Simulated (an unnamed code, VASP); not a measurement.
**Cross-check of Zr3N4 between VASP and the unnamed code**

Aim: how closely do two programs agree when they are given the same cell, functional and k mesh?

Method: plane waves, with VASP 6.6.1 beside it; G0W0 gap at PBE, in the unnamed code.

### Step 1. The structure

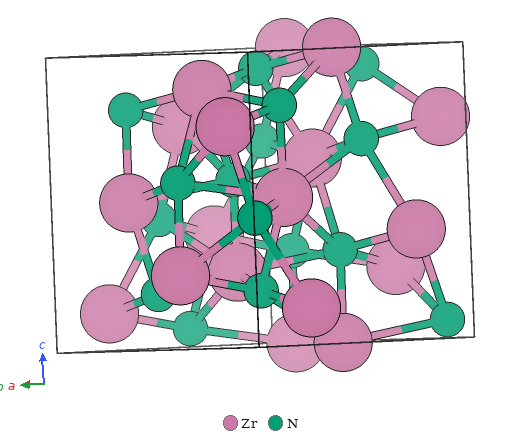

Start, viewed from a free direction; zirconium pink, nitrogen teal. This picture shows the conventional cell, with its axes. Some periodic images of atoms are drawn too.

Structure file:

```cif
data_structure
_symmetry_space_group_name_H-M 'I-43d'
_symmetry_Int_Tables_number 220
_cell_length_a 6.7400
_cell_length_b 6.7400
_cell_length_c 6.7400
_cell_angle_alpha 90.000
_cell_angle_beta 90.000
_cell_angle_gamma 90.000
_cell_volume 306.18
loop_
_atom_site_label
_atom_site_type_symbol
_atom_site_symmetry_multiplicity
_atom_site_Wyckoff_symbol
_atom_site_fract_x
_atom_site_fract_y
_atom_site_fract_z
_atom_site_occupancy
Zr1 Zr 12 a 0.37500 0.00000 0.25000 1
N1 N 16 c 0.06300 0.06300 0.06300 1
```

### Step 2. VASP: G0W0 gap, PBE

Quasiparticle shifts depend on high empty states and on the cores, so they are the hardest test of two PAW sets.

Lines of VASP's logs that name or quote its potential files are left out.

INCAR reads:

```
SYSTEM = Zr3N4
PREC = Accurate
ENCUT = 450
ISMEAR = 0
SIGMA = 0.01
LREAL = .FALSE.
GGA = PE
NBANDS = 464
ALGO = EVGW0
NELMGW = 1
ENCUTGW = 120
NOMEGA = 48
PRECFOCK = Fast
NBANDSGW = 64
LWAVE = .FALSE.
LCHARG = .FALSE.
```

POSCAR reads:

```
Zr3N4
1.0
   -3.3700000000      3.3700000000      3.3700000000
    3.3700000000     -3.3700000000      3.3700000000
    3.3700000000      3.3700000000     -3.3700000000
Zr N
6 8
Direct
    0.2500000000      0.6250000000      0.3750000000
    0.3750000000      0.2500000000      0.6250000000
    0.7500000000      0.8750000000      0.1250000000
    0.1250000000      0.7500000000      0.8750000000
    0.6250000000      0.3750000000      0.2500000000
    0.8750000000      0.1250000000      0.7500000000
    0.1260000000      0.1260000000      0.1260000000
    0.8740000000      0.5000000000      0.0000000000
    0.5000000000      0.0000000000      0.3740000000
    0.0000000000      0.8740000000      0.5000000000
    0.3740000000      0.5000000000      0.0000000000
    0.6260000000      0.6260000000      0.6260000000
    0.0000000000      0.3740000000      0.5000000000
    0.5000000000      0.0000000000      0.8740000000
```

KPOINTS reads:

```
Automatic mesh
0
Gamma
4 4 4
0 0 0
```

Potentials, in the order of the species: Zr_sv_GW and N_GW (PBE family, release 64).

Started as:

```console
$ mpirun -np 16 vasp_std
```

Numbers of over 12 decimals in the logs are rounded to 6 here.

Log:

```text
[banner, memory and clock lines left out]
running   16 mpi-ranks, on    1 nodes
 distrk:  each k-point on   16 cores,    1 groups
 distr:  one band on    1 cores,   16 groups

 POSCAR found type information on POSCAR ZrN
 POSCAR found :  2 types and      14 ions
|                                                                             |
|           W    W    AA    RRRRR   N    N  II  N    N   GGGG   !!!           |
|           W    W   A  A   R    R  NN   N  II  NN   N  G    G  !!!           |
|           W    W  A    A  R    R  N N  N  II  N N  N  G       !!!           |
|           W WW W  AAAAAA  RRRRR   N  N N  II  N  N N  G  GGG   !            |
|           WW  WW  A    A  R   R   N   NN  II  N   NN  G    G                |
|           W    W  A    A  R    R  N    N  II  N    N   GGGG   !!!           |
|                                                                             |
|     For optimal performance we recommend to set                             |
|       NCORE = 2 up to number-of-cores-per-socket                            |
|     NCORE specifies how many cores store one orbital (NPAR=cpu/NCORE).      |
|     This setting can greatly improve the performance of VASP for DFT.       |
|     The default, NCORE=1 might be grossly inefficient on modern             |
|     multi-core architectures or massively parallel machines. Do your [...]  |
|     Unfortunately you need to use the default for GW and RPA                |
|     calculations (for HF NCORE is supported but not extensively tested      |
|     yet).                                                                   |
|                                                                             |

|                                                                             |
|           W    W    AA    RRRRR   N    N  II  N    N   GGGG   !!!           |
|           W    W   A  A   R    R  NN   N  II  NN   N  G    G  !!!           |
|           W    W  A    A  R    R  N N  N  II  N N  N  G       !!!           |
|           W WW W  AAAAAA  RRRRR   N  N N  II  N  N N  G  GGG   !            |
|           WW  WW  A    A  R   R   N   NN  II  N   NN  G    G                |
|           W    W  A    A  R    R  N    N  II  N    N   GGGG   !!!           |
|                                                                             |
|     The default for ENCUTGWSOFT is different in this version of VASP.       |
|     please manually set ENCUTGWSOFT =120 in the INCAR file.                 |
|                                                                             |

 LDA part: xc-table for (Slater+PW92), standard interpolation
 found WAVECAR, reading the header
 POSCAR, INCAR and KPOINTS ok, starting setup
 FFT: planning ... GRIDC
 FFT: planning ... GRID_SOFT
 FFT: planning ... GRID
 reading WAVECAR
 the WAVECAR file was read successfully
 initial charge from wavefunction

 The Fermi energy was updated, please check that it is located mid-gap
 values below the HOMO (VB) or above the LUMO (CB) will cause erroneous energies
 E-fermi :  10.7706

 calculate exact exchange contribution
 the WAVEDER file was read successfully
|                                                                             |
|           W    W    AA    RRRRR   N    N  II  N    N   GGGG   !!!           |
|           W    W   A  A   R    R  NN   N  II  NN   N  G    G  !!!           |
|           W    W  A    A  R    R  N N  N  II  N N  N  G       !!!           |
|           W WW W  AAAAAA  RRRRR   N  N N  II  N  N N  G  GGG   !            |
|           WW  WW  A    A  R   R   N   NN  II  N   NN  G    G                |
|           W    W  A    A  R    R  N    N  II  N    N   GGGG   !!!           |
|                                                                             |
|     Automatic setting of frequency mesh for GW failed. Frequency mesh       |
|     properly not suitable for determining QP energies. Consider             |
|     increasing number of kpoints.                                           |
|                                                                             |

energies w=
    0.000    0.000    0.734    0.000    1.465    0.000    2.190    0.000
    2.907    0.000    3.613    0.000    4.307    0.000    4.988    0.000
    5.657    0.000    6.314    0.000    6.958    0.000    7.592    0.000
    8.217    0.000    8.835    0.000    9.447    0.000   10.057    0.000
   10.666    0.000   11.277    0.000   11.893    0.000   12.517    0.000
   13.152    0.000   13.801    0.000   14.469    0.000   15.161    0.000
   15.881    0.000   16.635    0.000   17.431    0.000   18.277    0.000
   19.180    0.000   20.156    0.000   21.215    0.000   22.377    0.000
   23.663    0.000   25.103    0.000   26.730    0.000   28.594    0.000
   30.756    0.000   33.306    0.000   36.365    0.000   40.111    0.000
   44.810    0.000   50.887    0.000   59.048    0.000   70.577    0.000
   88.062    0.000  117.636    0.000  178.161    0.000  370.114    0.000
 responsefunction array rank=     480
 LDA part: xc-table for (Slater+PW92), standard interpolation

 allocating   3 responsefunctions rank=   480
 shmem allocating  48 responsefunctions rank=   480
 response function shared by NCSHMEM nodes    1
 Doing            3  frequencies on each core in blocks of           48
NQ=   1    0.0000    0.0000    0.0000,
|.........|.........|.........|.........|.........|.........|.........|.........
 performed       3399000 updates of chi_q(r,r)
 total number of BLAS operations       5729.98 Gflops
NQ=   2    0.2500    0.0000    0.0000,
|.........|.........|.........|.........|.........|.........|.........|.........
 performed       9055000 updates of chi_q(r,r)
 total number of BLAS operations      15180.95 Gflops
NQ=   3    0.5000    0.0000    0.0000,
|.........|.........|.........|.........|.........|.........|.........|.........
 performed      13701000 updates of chi_q(r,r)
 total number of BLAS operations      22509.53 Gflops
NQ=   4    0.2500    0.2500    0.0000,
|.........|.........|.........|.........|.........|.........|.........|.........
 performed      20426000 updates of chi_q(r,r)
 total number of BLAS operations      33894.68 Gflops
NQ=   5    0.2500    0.2500    0.2500,
|.........|.........|.........|.........|.........|.........|.........|.........
 performed      23944000 updates of chi_q(r,r)
 total number of BLAS operations      39747.61 Gflops
NQ=   6   -0.2500    0.2500    0.2500,
|.........|.........|.........|.........|.........|.........|.........|.........
 performed      28650000 updates of chi_q(r,r)
 total number of BLAS operations      47103.15 Gflops
NQ=   7    0.5000    0.5000    0.2500,
|.........|.........|.........|.........|.........|.........|.........|.........
 performed      34662000 updates of chi_q(r,r)
 total number of BLAS operations      56930.87 Gflops
NQ=   8    0.5000    0.5000    0.5000,
|.........|.........|.........|.........|.........|.........|.........|.........
 performed      38061000 updates of chi_q(r,r)
 total number of BLAS operations      62836.96 Gflops
 resolving degeneracies of screened two electron integrals

 calculate QP shifts <psi_nk| G(iteration)W_0 |psi_nk>: iteration 1
 entering main loop
```

Parts of OUTCAR (step 2):

```text
ion  position               nearest neighbor table
   1  0.250  0.625  0.375-   8 2.19  13 2.19  12 2.19   9 2.19
   2  0.375  0.250  0.625-   9 2.19  10 2.19  11 2.19  12 2.19
   3  0.750  0.875  0.125-   7 2.19  10 2.19  11 2.19  14 2.19
   4  0.125  0.750  0.875-   8 2.19  13 2.19   7 2.19  14 2.19
   5  0.625  0.375  0.250-  13 2.19  14 2.19  11 2.19  12 2.19
   6  0.875  0.125  0.750-   8 2.19   9 2.19   7 2.19  10 2.19
   7  0.126  0.126  0.126-   3 2.19   4 2.19   6 2.19
   8  0.874  0.500  0.000-   1 2.19   4 2.19   6 2.19
   9  0.500  0.000  0.374-   2 2.19   6 2.19   1 2.19
  10  0.000  0.874  0.500-   2 2.19   3 2.19   6 2.19
  11  0.374  0.500  0.000-   2 2.19   3 2.19   5 2.19
  12  0.626  0.626  0.626-   2 2.19   1 2.19   5 2.19
  13  0.000  0.374  0.500-   1 2.19   4 2.19   5 2.19
  14  0.500  0.000  0.874-   3 2.19   5 2.19   4 2.19

  LATTYP: Found a body centered cubic cell.
 ALAT       =     6.7400000000

 Subroutine GETGRP returns: Found 24 space group operations
 (whereof  3 operations were pure point group operations)

The static configuration has the point symmetry C_3 .
 The point group associated with its full space group is T_d .

 Found      8 irreducible k-points:

   k-points           NKPTS =      8   k-points in BZ     NKDIM =     64   number of bands    NBANDS=    464

   dimension x,y,z NGX =    40 NGY =   40 NGZ =   40
   dimension x,y,z NGXF=    80 NGYF=   80 NGZF=   80

   ENCUT  =  450.0 eV  33.07 Ry    5.75 a.u.  10.10 10.10 10.10*2*pi/ulx,y,z

   NELECT =     112.0000    total number of electrons

  energy-cutoff  :      450.00
  volume of cell :      153.09
      direct lattice vectors                 reciprocal lattice vectors
    -3.370000000  3.370000000  3.370000000     0.000000000  0.148367953  0.148367953
     3.370000000 -3.370000000  3.370000000     0.148367953  0.000000000  0.148367953
     3.370000000  3.370000000 -3.370000000     0.148367953  0.148367953  0.000000000

 k-points in reciprocal lattice and weights: Automatic mesh
   0.00000000  0.00000000  0.00000000       0.016
   0.25000000  0.00000000  0.00000000       0.188
   0.50000000  0.00000000  0.00000000       0.094
   0.25000000  0.25000000  0.00000000       0.375
   0.25000000  0.25000000  0.25000000       0.031
  -0.25000000  0.25000000  0.25000000       0.094
   0.50000000  0.50000000  0.25000000       0.188
   0.50000000  0.50000000  0.50000000       0.016

 E-fermi :  10.7706

 QP shifts <psi_nk| G(iteration)W_0 |psi_nk>: iteration 1
 for sc-GW calculations column KS-energies equals QP-energies in previous step
 and V_xc(KS)=  KS-energies - (<T + V_ion + V_H > + <T+V_H+V_ion>^1  + <V_x>^1)
 k-point   1 :       0.0000    0.0000    0.0000
  band No.  KS-energies  QP-energies   sigma(KS)   V_xc(KS)     V^pw_x(r,r')   Z            occupation Imag(sigma)
    ...
     53       9.1809       9.1175     -16.7578     -16.6737     -19.7188       0.7534       2.0000       0.2238
     54      10.4279      10.5024     -17.3535     -17.4516     -20.0341       0.7594       2.0000       0.1886
     55      10.4279      10.5024     -17.3535     -17.4516     -20.0341       0.7594       2.0000       0.1886
     56      10.4279      10.5024     -17.3535     -17.4516     -20.0341       0.7594       2.0000       0.1886
     57      11.1134      11.6750     -13.4855     -14.1906      -9.2934       0.7965       0.0000      -0.1689
     58      11.1134      11.6750     -13.4855     -14.1906      -9.2934       0.7965       0.0000      -0.1689
     59      11.9272      12.5590     -13.7932     -14.5902      -9.3869       0.7927       0.0000      -0.1868
     60      11.9272      12.5590     -13.7932     -14.5902      -9.3869       0.7927       0.0000      -0.1868
    ...

 k-point   2 :       0.2500    0.0000    0.0000
  band No.  KS-energies  QP-energies   sigma(KS)   V_xc(KS)     V^pw_x(r,r')   Z            occupation Imag(sigma)
    ...
     53       9.1434       9.0834     -16.5832     -16.5038     -19.4012       0.7556       2.0000       0.2191
     54       9.5337       9.5086     -16.8930     -16.8597     -19.7965       0.7552       2.0000       0.2159
     55       9.9052       9.9321     -17.0386     -17.0741     -19.7723       0.7577       2.0000       0.1994
     56      10.1252      10.1722     -17.0671     -17.1289     -19.6696       0.7591       2.0000       0.1900
     57      11.8328      12.4485     -14.0692     -14.8502      -9.9400       0.7884       0.0000      -0.1749
     58      11.9422      12.5745     -14.0098     -14.8112      -9.7357       0.7890       0.0000      -0.1830
     59      12.4550      13.1227     -14.1622     -15.0126      -9.7337       0.7851       0.0000      -0.1976
     60      12.4701      13.1459     -14.0924     -14.9510      -9.5862       0.7871       0.0000      -0.1991
    ...

 k-point   3 :       0.5000    0.0000    0.0000
  band No.  KS-energies  QP-energies   sigma(KS)   V_xc(KS)     V^pw_x(r,r')   Z            occupation Imag(sigma)
    ...
     53       8.8992       8.8482     -16.5908     -16.5231     -19.4896       0.7539       2.0000       0.2286
     54       8.8992       8.8482     -16.5908     -16.5231     -19.4896       0.7539       2.0000       0.2286
     55       9.5205       9.5060     -16.6450     -16.6259     -19.2477       0.7585       2.0000       0.2013
     56       9.5205       9.5060     -16.6450     -16.6259     -19.2477       0.7585       2.0000       0.2013
     57      12.6835      13.3941     -14.3933     -15.3015      -9.9027       0.7825       0.0000      -0.2042
     58      12.6835      13.3941     -14.3933     -15.3015      -9.9027       0.7825       0.0000      -0.2042
     59      12.7671      13.4511     -14.6833     -15.5631     -10.5404       0.7774       0.0000      -0.1921
     60      12.7671      13.4511     -14.6833     -15.5631     -10.5404       0.7774       0.0000      -0.1921
    ...

 k-point   4 :       0.2500    0.2500    0.0000
  band No.  KS-energies  QP-energies   sigma(KS)   V_xc(KS)     V^pw_x(r,r')   Z            occupation Imag(sigma)
    ...
     53       8.9240       8.8619     -16.4684     -16.3861     -19.2781       0.7555       2.0000       0.2250
     54       8.9429       8.8854     -16.5696     -16.4934     -19.4543       0.7542       2.0000       0.2288
     55       9.4838       9.4678     -16.7576     -16.7364     -19.5065       0.7568       2.0000       0.2085
     56       9.6611       9.6574     -16.9028     -16.8978     -19.6740       0.7572       2.0000       0.2060
     57      12.4146      13.0799     -14.1406     -14.9885      -9.7121       0.7846       0.0000      -0.1974
     58      12.6891      13.3819     -14.3889     -15.2756      -9.9873       0.7814       0.0000      -0.2009
     59      12.7816      13.4936     -14.3674     -15.2798      -9.7911       0.7803       0.0000      -0.2107
     60      12.8955      13.6099     -14.5895     -15.5091     -10.1770       0.7768       0.0000      -0.2067
    ...

[... 4 further parts left out ...]
```

### Rerun on a finer frequency grid

Before these numbers are used, one warning in the log of VASP's run of step 2 needs an answer:

```text
 -----------------------------------------------------------------------------
|                                                                             |
|           W    W    AA    RRRRR   N    N  II  N    N   GGGG   !!!           |
|           W    W   A  A   R    R  NN   N  II  NN   N  G    G  !!!           |
|           W    W  A    A  R    R  N N  N  II  N N  N  G       !!!           |
|           W WW W  AAAAAA  RRRRR   N  N N  II  N  N N  G  GGG   !            |
|           WW  WW  A    A  R   R   N   NN  II  N   NN  G    G                |
|           W    W  A    A  R    R  N    N  II  N    N   GGGG   !!!           |
|                                                                             |
|     Automatic setting of frequency mesh for GW failed. Frequency mesh       |
|     properly not suitable for determining QP energies. Consider             |
|     increasing number of kpoints.                                           |
|                                                                             |
 -----------------------------------------------------------------------------
```

With NOMEGA = 48 and the range left to VASP, the grid reaches 370 eV, and near 10 eV its points lie 0.61 eV apart. Its first step, 0.73 eV, is too large beside a starting gap of 0.69 eV. The warning suggests more k points, but the grid itself can be refined on the same mesh. A coarse grid also brings a wide broadening, because the default CSHIFT goes as OMEGAMAX/NOMEGA, and that shifts the quasiparticle levels.

The rerun takes more frequencies, sets the end of the grid's dense part (OMEGAMAX), and fixes CSHIFT so that grid and broadening can be tested one at a time. After a fresh ground state and empty bands, the GW step runs with these changes:

```diff
-NOMEGA = 48
+NOMEGA = 384
+MAXMEM = 1400
+OMEGAMAX = 30
+CSHIFT = 0.2
```

MAXMEM only caps each rank's memory. Started by `mpirun -np 29 vasp_std`, it gives these band edges in OUTCAR:

```text
 k-point   1 :       0.0000    0.0000    0.0000
  band No.  KS-energies  QP-energies   sigma(KS)   V_xc(KS)     V^pw_x(r,r')   Z            occupation Imag(sigma)
    ...
     56      10.4279      10.5387     -17.3052     -17.4516     -20.0341       0.7568       2.0000       0.0332
     57      11.1134      11.6333     -13.5365     -14.1906      -9.2934       0.7948       0.0000      -0.0330
```

One finer run alone wouldn't show convergence, so it is part of a series:

| run | NOMEGA | OMEGAMAX (eV) | CSHIFT (eV) | spacing near 10 eV (eV) | grid warning | gap (eV) |
| --- | --- | --- | --- | --- | --- | --- |
| first run | 48 | default | default | 0.61 | yes | 1.173 |
| the same again | 48 | default | default | 0.61 | yes | 1.173 |
| test | 192 | 30 | 0.4 | 0.28 | no | 1.110 |
| test | 192 | 30 | 0.2 | 0.28 | no | 1.094 |
| rerun | 384 | 30 | 0.2 | 0.15 | no | 1.095 |

Doubling the grid from 192 to 384 points moves the gap by 1 meV, and the warning is gone. Halving the broadening from 0.4 to 0.2 eV moves it by 16 meV. That leaves about 0.02 eV of doubt from the frequency integration. The first run was on 16 MPI ranks of Intel Xeon 6975P-C (Granite Rapids), shared host. The new runs used another build of VASP 6.6.1, on 29 MPI ranks of AMD EPYC (Zen 4) in a virtual machine, shared host.

The quasiparticle gap on this mesh is 1.09 eV, not 1.17 eV: the first grid put it 0.08 eV (7 %) too high. Anything else that rests on VASP's first quasiparticle levels still carries the first grid's error. The reruns keep the bands, response cutoff and k mesh of the first, so they say nothing about convergence in those.

[end of part 1 of 2]

[Lines on the potential files, build, host, timing and source positions are cut from VASP's logs without a mark.]

[Logs are printed without paths, hosts, clocks, repeated set-up lines and the standing remarks that a program may print on its own settings, such as how far it seeks lower states.]

[Hosts, paths, dates, database ids (printed as entryN), source tags and the programs' standing remarks are cut or masked in the printed files.]
